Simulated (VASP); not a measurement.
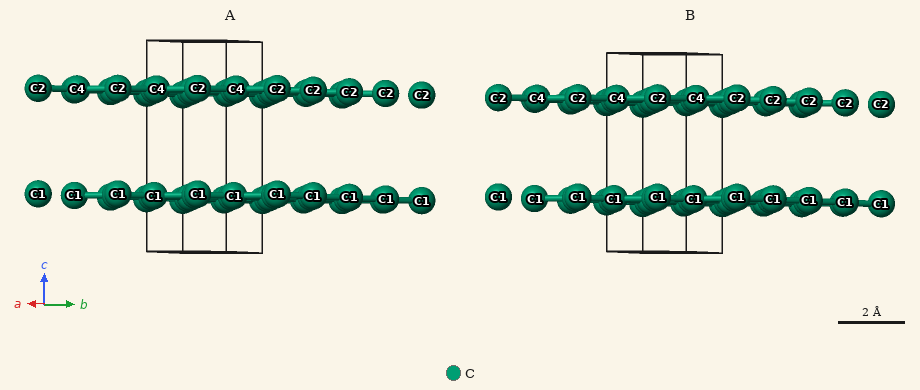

Two geometries of a crystal of C (set up in P6_3/mmc), drawn at one scale. One is the start of a relaxation, the other its converged end. A ball-and-stick model of the cell of the calculation, repeated 4 × 3 × 1 with one cell outlined, seen from a free direction.

The calculation used Kohn-Sham DFT of a periodic cell, LDA, VASP PAW LDA potentials, recommended in VASP. (plane-wave cutoff 350 eV; k-point mesh 9 × 9 × 2; occupations gaussian; smearing width 0.02 eV; no spin polarisation)

Which one is relaxed?

Structure B is the relaxed one. The run lets cell and atoms move. Over 18 geometry steps the energy falls by 11.8 meV per atom. All forces vanish by symmetry, so only the cell relaxes. The pressure goes from −4.40 to 0.00 GPa. The atoms keep their places relative to the cell (all moves are under 0.005 Å). The drawn cell changes as follows: a = b 2.442 → 2.439 Å (−0.2 %), c 6.464 → 6.081 Å (−5.9 %); the volume changes by −6.2 %. The space group stays P6_3/mmc (No. 194).

Timing: the LDA cell relaxation behind this (4 atoms in its input) took 15 s of wall time on one MPI rank of Intel Xeon 6975P-C (Granite Rapids). Command: `mpirun -np 1 vasp_std > vasp.out`. The host was shared with other jobs.

A second look at the settings:

A setting needs another look in the VASP run above. ENCUT = 350 eV lies below the default cutoff (ENMAX) of the C potential. An incomplete basis shows most in the stress, where it acts as a false pressure (Pulay stress), and so also in a relaxed cell. The usual choice for stresses is about 1.3 times the largest ENMAX.

So the calculation was run again with this line in the INCAR, all else as before:

```
ENCUT = 520
```

|  | first run | second run |
| --- | --- | --- |
| relaxed volume per atom (Å³) | 7.83 | 8.57 |
| relaxed length of the first cell vector (Å) | 2.439 | 2.448 |
| relaxed length of the third cell vector (Å) | 6.081 | 6.605 |

With the change the relaxed volume per atom grows by 0.74 Å³ (9.5 %). As far as this setting goes, the second run's values are the better ones. The other settings and the input cell are as before, and weren't tested. The table's cell vectors are those of the input file, which needn't be the axes named or drawn above.

Both runs used VASP 6.6.1, the later one in a build with local bug fixes that don't change this comparison. The second took 13 s on one core of an Intel Xeon 6975P-C, on a shared host.
